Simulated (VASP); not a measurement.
## Geometry relaxation, with input and output: Al6Ir (part 1 of 4)

- system: Al6Ir (F-43m, 7 atoms in the cell)
- method: Kohn-Sham DFT of a periodic cell, PBE, VASP PAW PBE potentials, recommended, no spin polarisation (VASP 6.6.1)

The structure was made by a generator; it need not be a known phase.

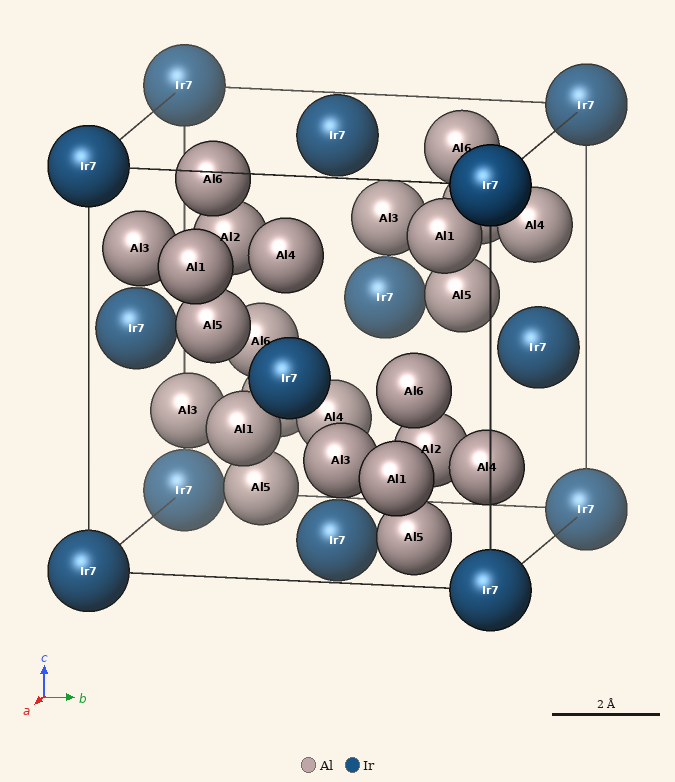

Figure 1. The input geometry (spheres-only view of the cell 4 times as large as that of the calculation, set on its symmetry axes, seen slightly off an axis; atoms are numbered from 1 in the order of the input).

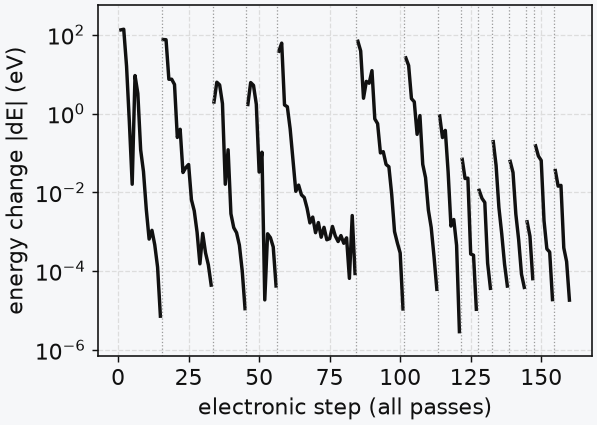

Figure 2. Convergence of the self-consistent field: energy change |dE| against the electronic step. Each stretch between dotted lines is the SCF of one geometry step of a relaxation. The 15 ionic steps take 3 to 28 electronic steps each. The density is held fixed in the first few steps, and dE rises again when its update begins.

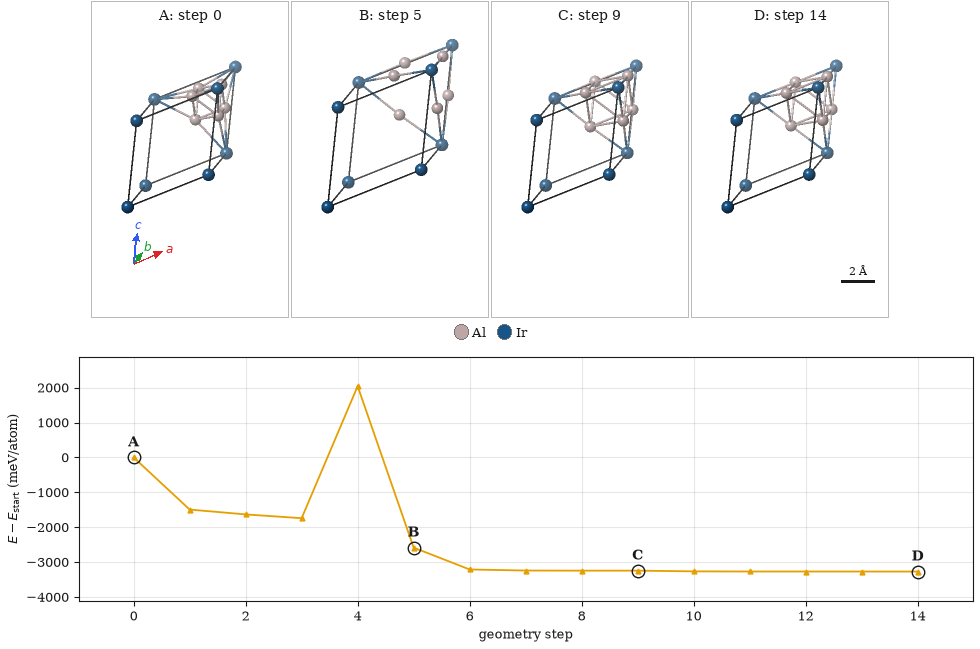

Figure 3. Frames of the relaxation (ball-and-stick view of the cell of the calculation, seen slightly off an axis) above the curves, on which the letters mark them (steps are counted from 0).

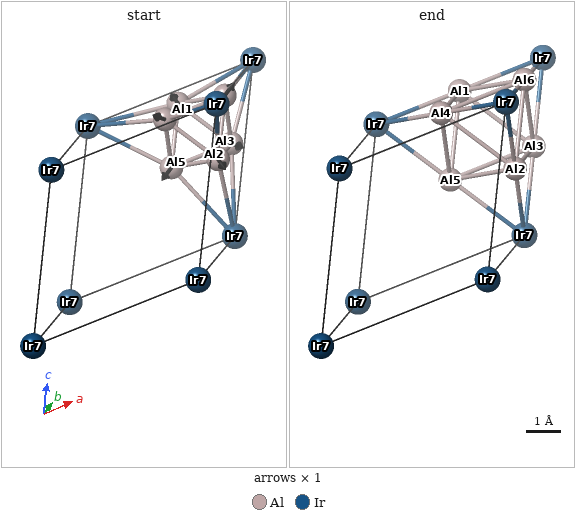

Figure 4. Before (left) and after (right) the relaxation, at one scale (ball-and-stick view of the cell of the calculation, seen slightly off an axis). The black arrows give the displacements (without the part carried along by the change of the cell), at true length. Over 14 geometry steps the energy falls by 3270 meV per atom. The largest force component goes from 22 to 0.015 eV/Å. The largest moves relative to the cell, 0.54 Å, are those of Al1, Al2, Al3, Al4, Al5 and Al6. Ir stays in place. The volume changes by +2.4 %, with a = b = c 5.467 → 5.510 Å (+0.8 %). Among the contacts that change: Al1–Al3 1.981 → 2.757 Å, Al1–Ir7 2.785 → 2.755 Å. Among the angles that change: Ir7–Al1–Ir7 158.0° → 179.9°, Al3–Al1–Ir7 69.2° → 60.0°, Al3–Al1–Ir7 128.7° → 120.0°. The space group (tolerance 0.01 Å) goes from F-43m (No. 216) to Fm-3m (No. 225). (Atoms are counted from 1 in the order of the input.)

The input and output of the run follow.

INCAR
```
SYSTEM = Al6Ir
ALGO     = Fast           ! electronic algorithm
EDIFF    = 1E-4           ! SCF threshold, eV
EDIFFG   = -0.08          ! ionic threshold
ENCUT    = 520            ! plane-wave cutoff, eV
GGA      = PE             ! functional
IBRION   = 2              ! ionic algorithm
ISIF     = 3              ! what is computed and relaxed
ISMEAR   = 0              ! smearing method
LASPH    = .True.         ! aspherical terms in the spheres
LCHARG   = .False.        ! write CHGCAR
LREAL    = .False.        ! projectors in reciprocal space
LWAVE    = .False.        ! write WAVECAR
NELM     = 60             ! most SCF steps
NSW      = 24             ! ionic steps
PREC     = Normal         ! precision mode
SIGMA    = 0.15           ! smearing width, eV
```

KPOINTS
```
k-points
0
Gamma
  4 4 4
  0 0 0
```

POSCAR
```
Al6Ir
1.0
    0.0000000000      3.8657063800      3.8657063800
    3.8657063800      0.0000000000      3.8657063800
    3.8657063800      3.8657063800      0.0000000000
Al Ir
6 1
Direct
    0.5688298200      0.9311701800      0.9311701800
    0.9311701800      0.5688298200      0.5688298200
    0.9311701800      0.9311701800      0.5688298200
    0.5688298200      0.5688298200      0.9311701800
    0.5688298200      0.9311701800      0.5688298200
    0.9311701800      0.5688298200      0.9311701800
    0.0000000000      0.0000000000      0.0000000000
```

Launch command:
```bash
cat potpaw_PBE.64/Al/POTCAR potpaw_PBE.64/Ir/POTCAR > POTCAR
mpirun -np 1 vasp_std > vasp.out
```

OSZICAR
```
N       E                     dE             d eps       ncg     rms          rms(c)
DAV:   1     0.133434705765E+03    0.13343E+03   -0.10378E+04   272   0.129E+03
DAV:   2    -0.492516575649E+01   -0.13836E+03   -0.13545E+03   291   0.271E+02
DAV:   3    -0.209057370976E+02   -0.15981E+02   -0.15777E+02   367   0.709E+01
DAV:   4    -0.215004696849E+02   -0.59473E+00   -0.58938E+00   390   0.159E+01
DAV:   5    -0.215165578952E+02   -0.16088E-01   -0.16000E-01   374   0.268E+00    0.187E+01
RMM:   6    -0.122733638484E+02    0.92432E+01   -0.87531E+01   306   0.547E+01    0.206E+01
RMM:   7    -0.903444524397E+01    0.32389E+01   -0.12043E+01   272   0.381E+01    0.521E+00
RMM:   8    -0.915443263118E+01   -0.11999E+00   -0.63252E+00   280   0.104E+01    0.311E+00
RMM:   9    -0.918813751917E+01   -0.33705E-01   -0.12244E+00   300   0.738E+00    0.209E+00
RMM:  10    -0.918445827710E+01    0.36792E-02   -0.26426E-01   293   0.288E+00    0.846E-01
RMM:  11    -0.918510882728E+01   -0.65055E-03   -0.79243E-02   308   0.147E+00    0.308E-01
RMM:  12    -0.918619561897E+01   -0.10868E-02   -0.19188E-02   311   0.789E-01    0.228E-01
RMM:  13    -0.918573101259E+01    0.46461E-03   -0.45857E-03   299   0.457E-01    0.965E-02
RMM:  14    -0.918585750528E+01   -0.12649E-03   -0.12603E-03   280   0.211E-01    0.134E-01
RMM:  15    -0.918585031868E+01    0.71866E-05   -0.23387E-04   172   0.122E-01
   1 F= -.91858503E+01 E0= -.91617094E+01  d E =-.918585E+01
       N       E                     dE             d eps       ncg     rms          rms(c)
DAV:   1    -0.850361736156E+02   -0.75850E+02   -0.21970E+03   304   0.335E+02    0.658E+02
RMM:   2    -0.100085358470E+02    0.75028E+02   -0.32977E+02   300   0.149E+02    0.256E+02
RMM:   3    -0.174534104293E+02   -0.74449E+01   -0.66601E+01   332   0.361E+01    0.193E+02
RMM:   4    -0.249015840166E+02   -0.74482E+01   -0.41972E+01   354   0.233E+01    0.362E+01
RMM:   5    -0.194191346889E+02    0.54824E+01   -0.18082E+01   294   0.287E+01    0.811E+01
RMM:   6    -0.191714776881E+02    0.24766E+00   -0.48994E+00   292   0.160E+01    0.215E+01
RMM:   7    -0.195711592528E+02   -0.39968E+00   -0.38026E+00   361   0.481E+00    0.884E+00
RMM:   8    -0.195392444515E+02    0.31915E-01   -0.10411E+00   319   0.442E+00    0.292E+00
RMM:   9    -0.195817029821E+02   -0.42459E-01   -0.46310E-01   334   0.223E+00    0.289E+00
RMM:  10    -0.196326456902E+02   -0.50943E-01   -0.14266E-01   363   0.104E+00    0.377E+00
RMM:  11    -0.196391603961E+02   -0.65147E-02   -0.93535E-02   315   0.903E-01    0.402E-01
RMM:  12    -0.196425511179E+02   -0.33907E-02   -0.19573E-02   359   0.536E-01    0.567E-01
RMM:  13    -0.196415774318E+02    0.97369E-03    0.32980E-04   322   0.216E-01    0.498E-01
RMM:  14    -0.196414242684E+02    0.15316E-03    0.37487E-04   228   0.106E-01    0.352E-01
RMM:  15    -0.196405149278E+02    0.90934E-03    0.10131E-03   254   0.125E-01    0.176E-01
RMM:  16    -0.196402238281E+02    0.29110E-03   -0.11716E-03   313   0.162E-01    0.890E-02
RMM:  17    -0.196400801150E+02    0.14371E-03    0.11874E-03   182   0.568E-02    0.600E-02
RMM:  18    -0.196400359642E+02    0.44151E-04    0.33260E-04   171   0.409E-02
   2 F= -.19640036E+02 E0= -.19581494E+02  d E =-.104542E+02
       N       E                     dE             d eps       ncg     rms          rms(c)
DAV:   1    -0.216120328652E+02   -0.19720E+01   -0.22532E+01   378   0.350E+01    0.888E+00
RMM:   2    -0.278744056823E+02   -0.62624E+01   -0.41245E+01   290   0.395E+01    0.282E+01
RMM:   3    -0.225288456246E+02    0.53456E+01   -0.53850E+00   274   0.252E+01    0.763E+00
RMM:   4    -0.207429171154E+02    0.17859E+01   -0.22693E+00   280   0.743E+00    0.355E+00
RMM:   5    -0.207268411120E+02    0.16076E-01   -0.23787E+00   295   0.418E+00    0.300E+00
RMM:   6    -0.206064508463E+02    0.12039E+00   -0.25941E-01   278   0.321E+00    0.642E-01
RMM:   7    -0.206093176217E+02   -0.28668E-02   -0.88835E-02   330   0.156E+00    0.256E-01
RMM:   8    -0.206105881527E+02   -0.12705E-02   -0.17427E-02   324   0.441E-01    0.139E-01
RMM:   9    -0.206115331808E+02   -0.94503E-03   -0.60716E-03   320   0.242E-01    0.187E-01
RMM:  10    -0.206110763286E+02    0.45685E-03   -0.85813E-04   263   0.160E-01    0.797E-02
RMM:  11    -0.206109740681E+02    0.10226E-03   -0.42684E-04   197   0.881E-02    0.896E-03
RMM:  12    -0.206109852101E+02   -0.11142E-04   -0.97595E-05   150   0.597E-02
   3 F= -.20610985E+02 E0= -.20563237E+02  d E =-.114251E+02
       N       E                     dE             d eps       ncg     rms          rms(c)
DAV:   1    -0.223122700966E+02   -0.17013E+01   -0.18981E+01   364   0.342E+01    0.876E+00
RMM:   2    -0.284451679726E+02   -0.61329E+01   -0.42334E+01   290   0.396E+01    0.282E+01
RMM:   3    -0.232340951721E+02    0.52111E+01   -0.52666E+00   273   0.252E+01    0.758E+00
RMM:   4    -0.215105068079E+02    0.17236E+01   -0.25462E+00   279   0.754E+00    0.357E+00
RMM:   5    -0.214777590859E+02    0.32748E-01   -0.25776E+00   299   0.437E+00    0.294E+00
RMM:   6    -0.213733957091E+02    0.10436E+00   -0.28364E-01   281   0.336E+00    0.727E-01
RMM:   7    -0.213733770964E+02    0.18613E-04   -0.87928E-02   323   0.160E+00    0.277E-01
RMM:   8    -0.213742648602E+02   -0.88776E-03   -0.17021E-02   323   0.466E-01    0.136E-01
RMM:   9    -0.213749729354E+02   -0.70808E-03   -0.42816E-03   319   0.231E-01    0.165E-01
RMM:  10    -0.213745620077E+02    0.41093E-03   -0.66449E-04   219   0.136E-01    0.605E-02
RMM:  11    -0.213745199816E+02    0.42026E-04   -0.37450E-04   190   0.881E-02
   4 F= -.21374520E+02 E0= -.21332184E+02  d E =-.121887E+02
       N       E                     dE             d eps       ncg     rms          rms(c)
DAV:   1    -0.598511572327E+02   -0.38477E+02   -0.82962E+02   373   0.244E+02    0.341E+01
RMM:   2     0.161104901400E+01    0.61462E+02   -0.14072E+02   438   0.140E+02    0.414E+01
RMM:   3     0.326666814672E+01    0.16556E+01   -0.26068E+01   392   0.748E+01    0.357E+01
RMM:   4     0.475574181222E+01    0.14891E+01   -0.22012E+01   380   0.272E+01    0.459E+00
RMM:   5     0.516340826195E+01    0.40767E+00   -0.18477E+00   412   0.113E+01    0.466E+00
RMM:   6     0.509714348552E+01   -0.66265E-01   -0.84580E-01   421   0.547E+00    0.396E+00
RMM:   7     0.510779332468E+01    0.10650E-01    0.94930E-02   442   0.311E+00    0.201E+00
RMM:   8     0.509251557207E+01   -0.15278E-01   -0.22452E-01   381   0.256E+00    0.465E-01
RMM:   9     0.510116952903E+01    0.86540E-02    0.74693E-02   424   0.181E+00    0.496E-01
RMM:  10     0.509378240707E+01   -0.73871E-02   -0.70526E-02   464   0.136E+00    0.293E-01
RMM:  11     0.509773860537E+01    0.39562E-02    0.44959E-02   388   0.101E+00    0.398E-01
RMM:  12     0.509606018370E+01   -0.16784E-02   -0.14432E-02   358   0.878E-01    0.323E-01
RMM:  13     0.509841418808E+01    0.23540E-02    0.26824E-02   358   0.785E-01    0.603E-01
RMM:  14     0.509746830443E+01   -0.94588E-03   -0.66203E-03   392   0.709E-01    0.749E-01
RMM:  15     0.509918119334E+01    0.17129E-02    0.18496E-02   271   0.594E-01    0.712E-01
RMM:  16     0.509990758557E+01    0.72639E-03    0.86920E-03   239   0.534E-01    0.748E-01
RMM:  17     0.510120074155E+01    0.12932E-02    0.13788E-02   240   0.485E-01    0.788E-01
RMM:  18     0.510182616758E+01    0.62543E-03    0.43854E-03   298   0.502E-01    0.610E-01
RMM:  19     0.510249508520E+01    0.66892E-03    0.51828E-03   434   0.544E-01    0.348E-01
RMM:  20     0.510385752458E+01    0.13624E-02    0.14400E-02   286   0.433E-01    0.222E-01
RMM:  21     0.510463886715E+01    0.78134E-03    0.84059E-03   242   0.376E-01    0.189E-01
RMM:  22     0.510520356532E+01    0.56470E-03    0.62414E-03   210   0.347E-01    0.164E-01
RMM:  23     0.510600195804E+01    0.79839E-03    0.85873E-03   207   0.323E-01    0.168E-01
RMM:  24     0.510651192976E+01    0.50997E-03    0.56049E-03   218   0.304E-01    0.159E-01
RMM:  25     0.510721195102E+01    0.70002E-03    0.75260E-03   214   0.291E-01    0.130E-01
RMM:  26     0.510727754814E+01    0.65597E-04    0.10172E-03   214   0.274E-01    0.112E-01
RMM:  27     0.510985382605E+01    0.25763E-02    0.26024E-02   202   0.260E-01    0.148E-01
RMM:  28     0.510994090272E+01    0.87077E-04    0.39469E-04   186   0.252E-01
   5 F= 0.51099409E+01 E0= 0.51267498E+01  d E =0.142958E+02
       N       E                     dE             d eps       ncg     rms          rms(c)
DAV:   1    -0.633646003995E+02   -0.68474E+02   -0.66535E+02   499   0.602E+00    0.776E+01
RMM:   2    -0.245040893151E+02    0.38861E+02   -0.12376E+02   281   0.761E+01    0.751E+01
RMM:   3    -0.269531496997E+02   -0.24491E+01   -0.24194E+01   312   0.279E+01    0.627E+01
RMM:   4    -0.335219683477E+02   -0.65688E+01   -0.10088E+01   275   0.222E+01    0.721E+01
RMM:   5    -0.394160569618E+02   -0.58941E+01   -0.60574E+01   368   0.289E+01    0.293E+01
RMM:   6    -0.271025271699E+02    0.12314E+02   -0.12800E+01   301   0.224E+01    0.161E+01
RMM:   7    -0.278360046000E+02   -0.73348E+00   -0.34724E+00   320   0.653E+00    0.599E+00
RMM:   8    -0.272812728580E+02    0.55473E+00   -0.86139E-01   291   0.551E+00    0.224E+00
RMM:   9    -0.273815440399E+02   -0.10027E+00   -0.16487E-01   299   0.302E+00    0.253E+00
RMM:  10    -0.272737037603E+02    0.10784E+00   -0.36680E-01   325   0.259E+00    0.104E+00
RMM:  11    -0.273248307830E+02   -0.51127E-01   -0.59292E-02   290   0.167E+00    0.158E+00
RMM:  12    -0.272801945794E+02    0.44636E-01   -0.32763E-02   293   0.145E+00    0.111E+00
RMM:  13    -0.272713740079E+02    0.88206E-02   -0.83167E-02   326   0.890E-01    0.509E-01
RMM:  14    -0.272723868278E+02   -0.10128E-02   -0.79254E-04   291   0.408E-01    0.505E-01
RMM:  15    -0.272718659151E+02    0.52091E-03   -0.40460E-03   304   0.226E-01    0.251E-01
RMM:  16    -0.272715769188E+02    0.28900E-03    0.80460E-04   256   0.110E-01    0.837E-02
RMM:  17    -0.272715659568E+02    0.10962E-04   -0.11404E-04   188   0.757E-02
   6 F= -.27271566E+02 E0= -.27237641E+02  d E =-.180857E+02
       N       E                     dE             d eps       ncg     rms          rms(c)
DAV:   1    -0.531670313762E+02   -0.25895E+02   -0.40223E+02   352   0.231E+02    0.347E+01
RMM:   2    -0.365631476454E+02    0.16604E+02   -0.27137E+02   363   0.119E+02    0.349E+01
RMM:   3    -0.341641413029E+02    0.23990E+01   -0.40800E+01   287   0.607E+01    0.141E+01
RMM:   4    -0.321757182270E+02    0.19884E+01   -0.59766E+00   283   0.163E+01    0.977E+00
RMM:   5    -0.324725232344E+02   -0.29681E+00   -0.14516E+01   338   0.162E+01    0.570E+00
RMM:   6    -0.315817453229E+02    0.89078E+00   -0.49528E+00   296   0.151E+01    0.244E+00
RMM:   7    -0.316332052545E+02   -0.51460E-01   -0.41354E-01   282   0.637E+00    0.172E+00
RMM:   8    -0.316567112974E+02   -0.23506E-01   -0.33541E-01   313   0.286E+00    0.693E-01
RMM:   9    -0.316531642371E+02    0.35471E-02   -0.34530E-02   277   0.177E+00    0.201E-01
RMM:  10    -0.316544484635E+02   -0.12842E-02   -0.14035E-02   287   0.540E-01    0.205E-01
RMM:  11    -0.316546815795E+02   -0.23312E-03   -0.21968E-03   271   0.240E-01    0.224E-01
```

(Continued in part 2 of 4.)

Cost: the PBE cell relaxation behind this (7 atoms in its input) needed 1.7 min of wall time on one MPI rank of Intel Xeon Platinum 8488C (Sapphire Rapids). The host was shared, so the time is rough.

Refining the calculation:

There is a warning in the output of the VASP run above:

```
Your highest band is occupied at some k-points! Unless you are
performing a calculation for an insulator or semiconductor, without
unoccupied bands, you have included TOO FEW BANDS!! Please increase
the parameter NBANDS in file INCAR to ensure that the highest band
is unoccupied at all k-points. It is always recommended to include
a few unoccupied bands to accelerate the convergence of
molecular-dynamics runs (even for insulators or semiconductors),
since the presence of unoccupied bands improves wavefunction
prediction and helps to suppress 'band-crossings'.
```

With 17 bands the highest one wasn't always empty. A run without an empty band can't tell whether further states should be occupied, and if they should, its results are off.

The run was repeated with this line in the INCAR, and nothing else changed:

```
NBANDS = 24
```

The warning no longer appears.

|  | first run | second run |
| --- | --- | --- |
| relaxed length of the first cell vector (Å) | 5.510 | 5.509 |

Here the values hardly move, which could only be known by checking.

Both runs used VASP 6.6.1, the later one in a build with local bug fixes. The second took 112 s on one core of an Intel Xeon 6975P-C, on a shared host.
